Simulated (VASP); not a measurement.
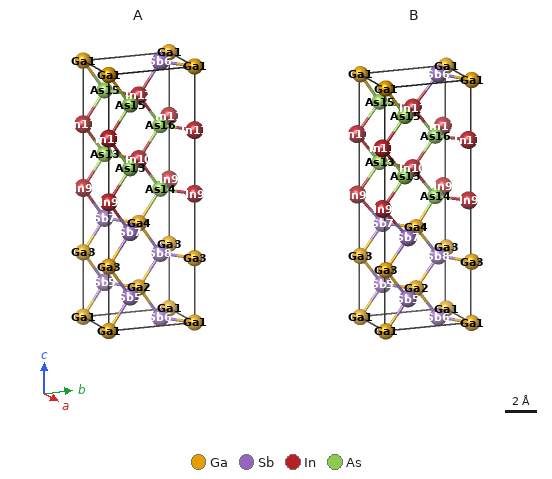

Two geometries of an interface cell of composition InGaSbAs, drawn at one scale. One is the start of a relaxation, the other its converged end. A ball-and-stick model of the cell of the calculation, seen slightly off an axis.

These are results of Kohn-Sham DFT of a periodic cell, LDA, VASP PAW LDA potentials, recommended in VASP 6.6.1, not measurements. Set-up: plane-wave cutoff 220 eV; k-point mesh 3 × 2 × 1; occupations gaussian; smearing width 0.05 eV; no spin polarisation.

> Which of the two is the end point?

Structure B is the relaxed one. The run lets the atoms and part of the cell move. Over 30 geometry steps the energy falls by 0.957 eV per cell of the calculation. Largest force component: 1 eV/Å at the start, 0.014 eV/Å at the end. The pressure goes from −7.55 to −3.26 GPa. The largest move relative to the cell is that of In10, 0.16 Å roughly along −b. By element the largest moves are In 0.16 Å, Sb 0.14 Å, Ga 0.09 Å, As 0.09 Å. Cell: a unchanged at 4.329 Å, b unchanged at 6.122 Å, c 17.316 → 16.420 Å (−5.2 %). Volume −5.2 %. Near-neighbour distances that change, for instance: Ga4–As14 2.661 → 2.415 Å, Ga1–As15 2.641 → 2.416 Å, Sb6–In12 2.641 → 2.776 Å, Sb7–In9 2.661 → 2.775 Å. Bond angles that change, for instance: Ga3–Sb7–In9 109.8° → 101.7°, Ga2–Sb6–In12 109.5° → 101.9°, Sb6–In12–As16 109.2° → 101.7°.

The LDA cell relaxation behind this (16 atoms in its input) took 4.7 min (wall time) on 8 MPI ranks of Intel Xeon Platinum 8488C (Sapphire Rapids). Launch command: `mpirun -np 8 vasp_std > vasp.out`. The host was shared, so the time is rough.

Follow-up:

There is a fault in the input of the VASP run above. ENCUT = 220 eV lies below the default cutoff (ENMAX) of the Ga_d potential. An incomplete basis shows most in the stress, where it acts as a false pressure (Pulay stress), and so also in a relaxed cell. The usual choice for stresses is about 1.3 times the largest ENMAX.

The run was repeated with this line in the INCAR, all else as before:

```
ENCUT = 380
```

|  | first run | second run |
| --- | --- | --- |
| relaxed volume per atom (Å³) | 27.20 | 28.38 |
| relaxed length of the third cell vector (Å) | 16.420 | 17.135 |
| gap on the k mesh (eV) | 0.26 | 0.12 |

With the change the relaxed volume per atom grows by 1.18 Å³ (4.3 %) and the gap falls by 0.14 eV. As far as this setting goes, the second run's values are the better ones. The other settings and the input cell are as before, and weren't tested. The table's cell vectors are those of the input file, which needn't be the axes named or drawn above. Both runs hold part of the cell fixed (LATTICE_CONSTRAINTS).

Both runs used VASP 6.6.1, the later one in a build with local bug fixes that don't change this comparison. The second took 56 min on one core of an Intel Xeon Platinum 8259CL, on a shared host.
